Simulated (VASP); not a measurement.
Geometry relaxation of HfZrSe₃ (part 1 of 2)

The run: geometry relaxation of HfZrSe₃ (5 atoms in the cell). Method and program: Kohn-Sham DFT of a periodic cell, PBE, VASP PAW PBE potentials, recommended, no spin polarisation (VASP 6.6.1).

The structure was made by a generator; it need not be a known phase.

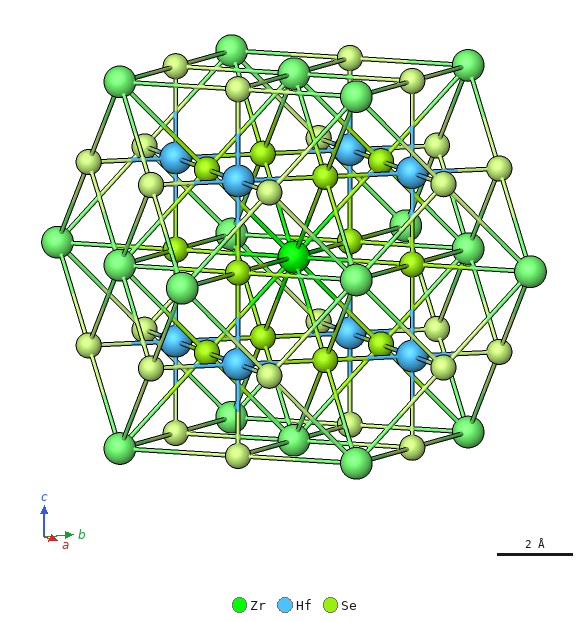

Fig. 1: The structure as given in the input (ball-and-stick view of the cell of the calculation, seen slightly off an axis; neighbours outside the cell are drawn fainter).

## Results in brief

| quantity | value |
| --- | --- |
| outcome | converged |
| space group (tolerance 0.01 Å) | Pm-3m (221) |
| electrons treated | 40 |
| free energy | −30.4230 eV |
| Fermi energy | 4.871 eV |
| gap on the k-point mesh | none (metallic) |
| pressure | 0.04 GPa |
| final volume | 131.03 Å³ |
| largest force (length of the vector) at the end | under 0.001 eV/Å |
| final cell | a = 5.079 Å, b = 5.079 Å, c = 5.079 Å, α = 90.00°, β = 90.00°, γ = 90.00° |
| hardware | 2 threads of Intel Xeon (Sapphire Rapids), 64 GiB of memory available, shared host |
| wall time | 18 s (CPU time 36 s) |
| peak memory | 0.16 GiB |

## Notes

Spin–orbit coupling is left out, which matters for Hf. The volume changed by more than 5 % on the plane waves of the start, so the result carries a basis error; a second relaxation from the end is advised.

## INCAR
```
SYSTEM = HfZrSe3
ALGO     = Fast           ! electronic algorithm
EDIFF    = 1E-4           ! SCF threshold, eV
EDIFFG   = -0.08          ! ionic threshold
ENCUT    = 520            ! plane-wave cutoff, eV
GGA      = PE             ! functional
IBRION   = 2              ! ionic algorithm
ISIF     = 3              ! what is computed and relaxed
ISMEAR   = 0              ! smearing method
KPAR     = 2            
LASPH    = .True.         ! aspherical terms in the spheres
LCHARG   = .False.        ! write CHGCAR
LREAL    = .False.        ! projectors in reciprocal space
LWAVE    = .False.        ! write WAVECAR
NELM     = 60             ! most SCF steps
NSW      = 24             ! ionic steps
PREC     = Normal         ! precision mode
SIGMA    = 0.15           ! smearing width, eV
```

## KPOINTS
```
k-points
0
Gamma
  3 3 3
  0 0 0
```

## POSCAR
```
HfZrSe3
1.0
    4.9740855800      0.0000000000      0.0000000000
    0.0000000000      4.9740855800      0.0000000000
    0.0000000000      0.0000000000      4.9740855800
Zr Hf Se
1 1 3
Direct
    0.5000000000      0.5000000000      0.5000000000
    0.0000000000      0.0000000000      0.0000000000
    0.5000000000      0.0000000000      0.0000000000
    0.0000000000      0.5000000000      0.0000000000
    0.0000000000      0.0000000000      0.5000000000
```

Command:
```bash
cat potpaw_PBE.64/Zr_sv/POTCAR potpaw_PBE.64/Hf_pv/POTCAR potpaw_PBE.64/Se/POTCAR > POTCAR
mpirun -np 2 vasp_std > vasp.out
```

## OSZICAR
```
N       E                     dE             d eps       ncg     rms          rms(c)
DAV:   1     0.282387834790E+03    0.28239E+03   -0.19620E+04   192   0.150E+03
DAV:   2    -0.127819230565E+02   -0.29517E+03   -0.29044E+03   256   0.359E+02
DAV:   3    -0.336624293729E+02   -0.20881E+02   -0.20622E+02   312   0.788E+01
DAV:   4    -0.344586138237E+02   -0.79618E+00   -0.79239E+00   272   0.132E+01
DAV:   5    -0.345226599584E+02   -0.64046E-01   -0.63946E-01   288   0.177E+00    0.636E+01
RMM:   6    -0.300449200344E+02    0.44777E+01   -0.14924E+01   229   0.122E+01    0.394E+01
RMM:   7    -0.305243666404E+02   -0.47945E+00   -0.89081E+00   254   0.933E+00    0.160E+01
RMM:   8    -0.306583912326E+02   -0.13402E+00   -0.36978E+00   217   0.757E+00    0.397E+00
RMM:   9    -0.304204339353E+02    0.23796E+00   -0.30205E+00   258   0.587E+00    0.180E+00
RMM:  10    -0.302673952610E+02    0.15304E+00   -0.36389E-01   223   0.265E+00    0.288E-01
RMM:  11    -0.302842342397E+02   -0.16839E-01   -0.17323E-01   250   0.995E-01    0.231E-01
RMM:  12    -0.302895077113E+02   -0.52735E-02   -0.74380E-02   238   0.578E-01    0.144E-01
RMM:  13    -0.302923575400E+02   -0.28498E-02   -0.34475E-02   226   0.341E-01    0.667E-02
RMM:  14    -0.302947534327E+02   -0.23959E-02   -0.23401E-02   214   0.219E-01    0.413E-02
RMM:  15    -0.302960338647E+02   -0.12804E-02   -0.13377E-02   185   0.153E-01    0.214E-02
RMM:  16    -0.302969050509E+02   -0.87119E-03   -0.89940E-03   151   0.105E-01    0.495E-03
RMM:  17    -0.302974838335E+02   -0.57878E-03   -0.59256E-03   112   0.788E-02    0.144E-02
RMM:  18    -0.302979144794E+02   -0.43065E-03   -0.44607E-03    99   0.662E-02    0.116E-02
RMM:  19    -0.302982159047E+02   -0.30143E-03   -0.31078E-03    91   0.604E-02    0.170E-02
RMM:  20    -0.302984402623E+02   -0.22436E-03   -0.23416E-03    80   0.542E-02    0.164E-02
RMM:  21    -0.302986003591E+02   -0.16010E-03   -0.17038E-03   100   0.527E-02    0.209E-02
RMM:  22    -0.302987187603E+02   -0.11840E-03   -0.12456E-03    75   0.468E-02    0.199E-02
RMM:  23    -0.302988005852E+02   -0.81825E-04   -0.87167E-04    74   0.474E-02
   1 F= -.30298801E+02 E0= -.30249555E+02  d E =-.302988E+02
       N       E                     dE             d eps       ncg     rms          rms(c)
DAV:   1    -0.332747075746E+02   -0.29760E+01   -0.81173E+01   256   0.601E+01    0.238E+01
RMM:   2    -0.313939068803E+02    0.18808E+01   -0.95457E+00   229   0.177E+01    0.872E+00
RMM:   3    -0.303671026767E+02    0.10268E+01   -0.19201E+00   222   0.670E+00    0.362E+00
RMM:   4    -0.303240119197E+02    0.43091E-01   -0.11964E+00   212   0.542E+00    0.118E+00
RMM:   5    -0.303222833929E+02    0.17285E-02   -0.31795E-01   248   0.242E+00    0.115E+00
RMM:   6    -0.303259956686E+02   -0.37123E-02   -0.93517E-02   264   0.126E+00    0.868E-01
RMM:   7    -0.303480533120E+02   -0.22058E-01   -0.96288E-02   242   0.819E-01    0.653E-01
RMM:   8    -0.303339199570E+02    0.14133E-01   -0.25749E-02   247   0.545E-01    0.280E-01
RMM:   9    -0.303343093153E+02   -0.38936E-03   -0.28031E-02   251   0.458E-01    0.118E-01
RMM:  10    -0.303351204657E+02   -0.81115E-03   -0.11359E-02   222   0.251E-01    0.899E-02
RMM:  11    -0.303358152964E+02   -0.69483E-03   -0.54796E-03   198   0.154E-01    0.112E-01
RMM:  12    -0.303361598297E+02   -0.34453E-03   -0.42220E-03   170   0.112E-01    0.113E-01
RMM:  13    -0.303361145681E+02    0.45262E-04   -0.24287E-03   175   0.115E-01    0.120E-01
RMM:  14    -0.303362910315E+02   -0.17646E-03   -0.24038E-03   173   0.130E-01    0.208E-01
RMM:  15    -0.303364178789E+02   -0.12685E-03   -0.15087E-03   148   0.682E-02    0.195E-01
RMM:  16    -0.303366160734E+02   -0.19819E-03   -0.13536E-03   124   0.652E-02    0.220E-01
RMM:  17    -0.303364952962E+02    0.12078E-03   -0.81859E-04   164   0.127E-01    0.910E-02
RMM:  18    -0.303365441805E+02   -0.48884E-04   -0.90264E-04   168   0.120E-01
   2 F= -.30336544E+02 E0= -.30283266E+02  d E =-.377436E-01
       N       E                     dE             d eps       ncg     rms          rms(c)
DAV:   1    -0.310707758531E+02   -0.73428E+00   -0.18042E+01   208   0.283E+01    0.105E+01
RMM:   2    -0.305422220194E+02    0.52855E+00   -0.14385E+00   213   0.734E+00    0.359E+00
RMM:   3    -0.304231783844E+02    0.11904E+00   -0.49523E-01   211   0.350E+00    0.132E+00
RMM:   4    -0.304169097298E+02    0.62687E-02   -0.21971E-01   221   0.232E+00    0.698E-01
RMM:   5    -0.304207770676E+02   -0.38673E-02   -0.30804E-02   260   0.883E-01    0.637E-01
RMM:   6    -0.304227550276E+02   -0.19780E-02   -0.77407E-03   225   0.497E-01    0.151E-01
RMM:   7    -0.304228486409E+02   -0.93613E-04   -0.37548E-03   226   0.330E-01    0.472E-02
RMM:   8    -0.304230072164E+02   -0.15858E-03   -0.16795E-03   211   0.170E-01    0.702E-02
RMM:   9    -0.304230209353E+02   -0.13719E-04   -0.32300E-04   143   0.859E-02
   3 F= -.30423021E+02 E0= -.30371476E+02  d E =-.124220E+00
```

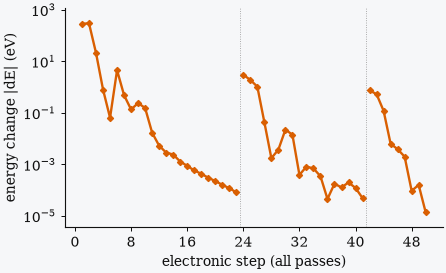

Fig. 2: Convergence of the self-consistent field: energy change |dE| against the electronic step. Each stretch between dotted lines is the SCF of one geometry step of a relaxation. The 3 ionic steps take 9 to 23 electronic steps each. The density is held fixed in the first few steps, and dE rises again when its update begins.

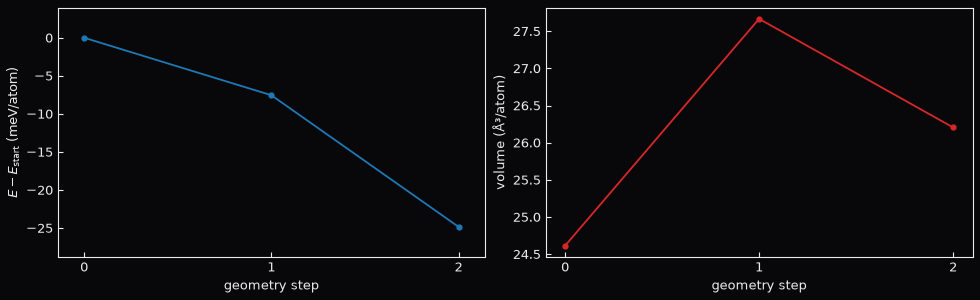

Fig. 3: Progress of the relaxation, step by step (steps are counted from 0).

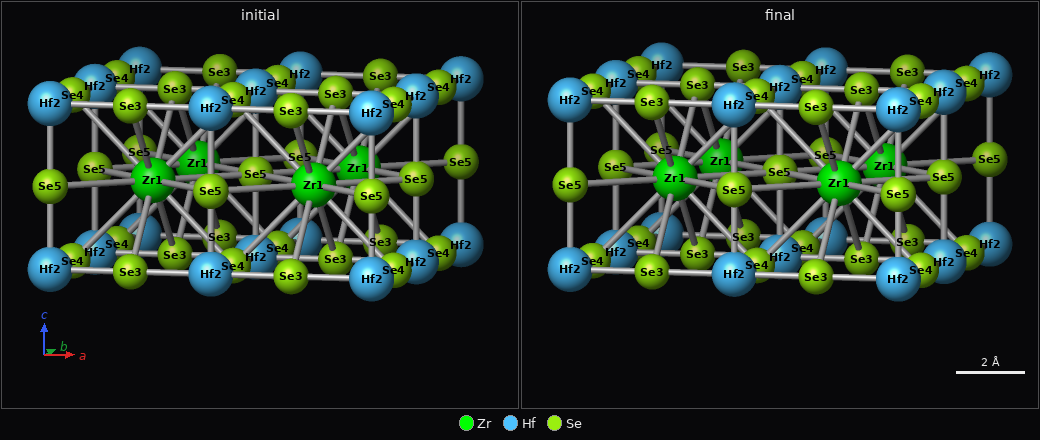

Fig. 4: Before (left) and after (right) the relaxation, at one scale (ball-and-stick view of the cell of the calculation, repeated 2 × 2 × 1, seen slightly off an axis). After 2 geometry steps the energy has fallen by 24.8 meV per atom. All forces vanish by symmetry, so only the cell relaxes. The atoms keep their places relative to the cell (all moves are under 0.005 Å). The volume changes by +6.5 %, with a = b = c 4.974 → 5.079 Å (+2.1 %). Distances before and after: Zr1–Se3 3.517 → 3.591 Å, Hf2–Se3 2.487 → 2.540 Å. The space group stays Pm-3m (No. 221). (Atoms are counted from 1 in the order of the input.)

## Parts of OUTCAR
```
SYSTEM = HfZrSe3
   EDIFF = 1E-4
   EDIFFG = -0.08
   ENCUT = 520
   GGA = PE
   IBRION = 2
   ISIF = 3
   ISMEAR = 0
   LASPH = .True.
   LREAL = .False.
   NELM = 60
   NSW = 24
   PREC = Normal

 ion  position               nearest neighbor table
   1  0.500  0.500  0.500-
   2  0.000  0.000  0.000-   3 2.49   4 2.49   5 2.49   5 2.49   4 2.49   3 2.49
   3  0.500  0.000  0.000-   2 2.49   2 2.49
   4  0.000  0.500  0.000-   2 2.49   2 2.49
   5  0.000  0.000  0.500-   2 2.49   2 2.49

  LATTYP: Found a simple cubic cell.
 ALAT       =     4.9740855800

  Lattice vectors:

 A1 = (   4.9740855800,   0.0000000000,   0.0000000000)
 A2 = (   0.0000000000,   4.9740855800,   0.0000000000)
 A3 = (   0.0000000000,   0.0000000000,   4.9740855800)

Analysis of symmetry for initial positions (statically):
=====================================================================
 Subroutine PRICEL returns:
 Original cell was already a primitive cell.

 Routine SETGRP: Setting up the symmetry group for a
 simple cubic supercell.

 Subroutine GETGRP returns: Found 48 space group operations
 (whereof 48 operations were pure point group operations)
 out of a pool of 48 trial point group operations.

The static configuration has the point symmetry O_h .

Analysis of symmetry for dynamics (positions and initial velocities):
=====================================================================
 Subroutine PRICEL returns:
 Original cell was already a primitive cell.

 Routine SETGRP: Setting up the symmetry group for a
 simple cubic supercell.

 Subroutine GETGRP returns: Found 48 space group operations
 (whereof 48 operations were pure point group operations)
 out of a pool of 48 trial point group operations.

The dynamic configuration has the point symmetry O_h .

 Subroutine INISYM returns: Found 48 space group operations
 (whereof 48 operations are pure point group operations),
 and found     1 'primitive' translations

----------------------------------------------------------------------------------------

                                     Primitive cell

  volume of cell :     123.0665

  direct lattice vectors                    reciprocal lattice vectors
     4.974085580  0.000000000  0.000000000     0.201041977  0.000000000  0.000000000
     0.000000000  4.974085580  0.000000000     0.000000000  0.201041977  0.000000000
     0.000000000  0.000000000  4.974085580     0.000000000  0.000000000  0.201041977

  length of vectors
     4.974085580  4.974085580  4.974085580     0.201041977  0.201041977  0.201041977

  position of ions in fractional coordinates (direct lattice)
     0.500000000  0.500000000  0.500000000
     0.000000000  0.000000000  0.000000000
     0.500000000  0.000000000  0.000000000
     0.000000000  0.500000000  0.000000000
     0.000000000  0.000000000  0.500000000

  ion indices of the primitive-cell ions
   primitive index   ion index
                 1           1
                 2           2
                 3           3
                 4           4
                 5           5

----------------------------------------------------------------------------------------

 KPOINTS: k-points

Automatic generation of k-mesh.
 Grid dimensions read from file:
 generate k-points for:    3    3    3

 Generating k-lattice:

  Cartesian coordinates                     Fractional coordinates (reciprocal lattice)
     0.067013992  0.000000000  0.000000000     0.333333333  0.000000000  0.000000000
     0.000000000  0.067013992  0.000000000     0.000000000  0.333333333  0.000000000
     0.000000000  0.000000000  0.067013992     0.000000000  0.000000000  0.333333333

  Length of vectors
     0.067013992  0.067013992  0.067013992

  Shift w.r.t. Gamma in fractional coordinates (k-lattice)
     0.000000000  0.000000000  0.000000000

 Subroutine IBZKPT returns following result:
 ===========================================

 Found      4 irreducible k-points:

 Following reciprocal coordinates:
            Coordinates               Weight
  0.000000  0.000000  0.000000      1.000000
  0.333333  0.000000  0.000000      6.000000
  0.333333  0.333333  0.000000     12.000000
  0.333333  0.333333  0.333333      8.000000
   k-points           NKPTS =      4   k-points in BZ     NKDIM =      4   number of bands    NBANDS=     24
   number of dos      NEDOS =    301   number of ions     NIONS =      5
   total plane-waves  NPLWV =  21952
   dimension x,y,z NGX =    28 NGY =   28 NGZ =   28
   dimension x,y,z NGXF=    56 NGYF=   56 NGZF=   56
   ions per type =               1   1   3
   NGX,Y,Z   is equivalent  to a cutoff of   9.36,  9.36,  9.36 a.u.
   NGXF,Y,Z  is equivalent  to a cutoff of  18.72, 18.72, 18.72 a.u.
 SYSTEM =  HfZrSe3
   PREC   = normal    normal or accurate (medium, high low for compatibility)
   ISTART =      0    job   : 0-new  1-cont  2-samecut
   ICHARG =      2    charge: 1-file 2-atom 10-const
   ISPIN  =      1    spin polarized calculation?
   LNONCOLLINEAR =      F non collinear calculations
   LSORBIT =      F    spin-orbit coupling
   LASPH  =      T    aspherical Exc in radial PAW
   ENCUT  =  520.0 eV  38.22 Ry    6.18 a.u.   9.25  9.25  9.25*2*pi/ulx,y,z
   NELM   =     60;   NELMIN=  2; NELMDL= -5     # of ELM steps
   EDIFF  = 0.1E-03   stopping-criterion for ELM
   LREAL  =      F    real-space projection
   EDIFFG = -.8E-01   stopping-criterion for IOM
   NSW    =     24    number of steps for IOM
   IBRION =      2    ionic relax: 0-MD 1-quasi-New 2-CG
   NFREE  =      1    steps in history (QN), initial steepest desc. (CG)
   ISIF   =      3    stress and relaxation
   ISYM   =      2    0-nonsym 1-usesym 2-fastsym
   POTIM  = 0.5000    time-step for ionic-motion
   TEBEG  =    0.0;   TEEND  =   0.0 temperature during run
   PSTRESS=    0.0 pullay stress
   NELECT =      40.0000    total number of electrons
   NUPDOWN=      -1.0000    fix difference up-down
   EMIN   =  10.00;   EMAX   =-10.00  energy-range for DOS
   EFERMI =   0.00;   METHOD = LEGACY
   ISMEAR =     0;   SIGMA  =   0.15  broadening in eV -4-tet -1-fermi 0-gaus
   EFERMI_NEDOS =   21; number of points for ismear=-14 and -15
   IALGO  =     68    algorithm
   IMIX   =      4    mixing-type and parameters
     AMIX     =   0.40;   BMIX     =  1.00
     AMIX_MAG =   1.60;   BMIX_MAG =  1.00
  volume/ion in A,a.u.               =      24.61       166.10
  Fermi-wavevector in a.u.,A,eV,Ry     =   1.125593  2.127063 17.238047  1.266961
  Thomas-Fermi vector in A             =   2.262271
   LORBIT       =      0    0 simple, 1 ext, 2 COOP (PROOUT), +10 PAW based schemes
   GGA     = PE    functional components
   LHFCALC =     F    Hartree Fock is set to
   AEXX    =    0.0000 exact exchange contribution
   IVDW    =     0    specifies the selected vdW correction
   LEPSILON=     F    determine dielectric tensor
   LRPA    =     F    only Hartree local field effects (RPA)
 conjugate gradient relaxation of ions
 non-spin polarized calculation
 RMM-DIIS sequential band-by-band and
 Gauss-broadening in eV      SIGMA  =   0.15
  energy-cutoff  :      520.00
  volume of cell :      123.07
 maximum number of plane-waves:      3346
   NGX = 19   NGY = 19   NGZ = 19

--------------------------------------- Ionic step        1  -------------------------------------------

 number of electron      39.9999969 magnetization

 Free energy of the ion-electron system (eV)
  ---------------------------------------------------
  ext. energy  EPLUGINS =         0.00000000
  ---------------------------------------------------
  free energy    TOTEN  =       -30.29880059 eV

  energy without entropy =      -30.20030961  energy(sigma->0) =      -30.24955510
```

(Continued in part 2 of 2.)

A closer look at the VASP input:

The output of the VASP run above holds a warning:

```
Your highest band is occupied at some k-points! Unless you are
performing a calculation for an insulator or semiconductor, without
unoccupied bands, you have included TOO FEW BANDS!! Please increase
the parameter NBANDS in file INCAR to ensure that the highest band
is unoccupied at all k-points. It is always recommended to include
a few unoccupied bands to accelerate the convergence of
molecular-dynamics runs (even for insulators or semiconductors),
since the presence of unoccupied bands improves wavefunction
prediction and helps to suppress 'band-crossings'.
```

With 24 bands the highest one wasn't always empty. A run without an empty band can't tell whether further states should be occupied, and if they should, its results are off.

The run was repeated with this line in the INCAR, all else as before:

```
NBANDS = 34
```

The warning no longer appears.

|  | first run | second run |
| --- | --- | --- |
| energy per atom, σ → 0 (eV) | -6.0743 | -6.0809 |
| relaxed volume per atom (Å³) | 26.21 | 26.17 |
| relaxed length of the first cell vector (Å) | 5.079 | 5.077 |

With the change the energy per atom falls by 0.0066 eV. As far as this setting goes, the second run's values are the better ones. The other settings and the input cell are as before, and weren't tested.

Both runs used VASP 6.6.1, the later one in a build with local bug fixes that don't change this comparison. The second took 27 s on one core of an Intel Xeon 6975P-C, on a shared host.
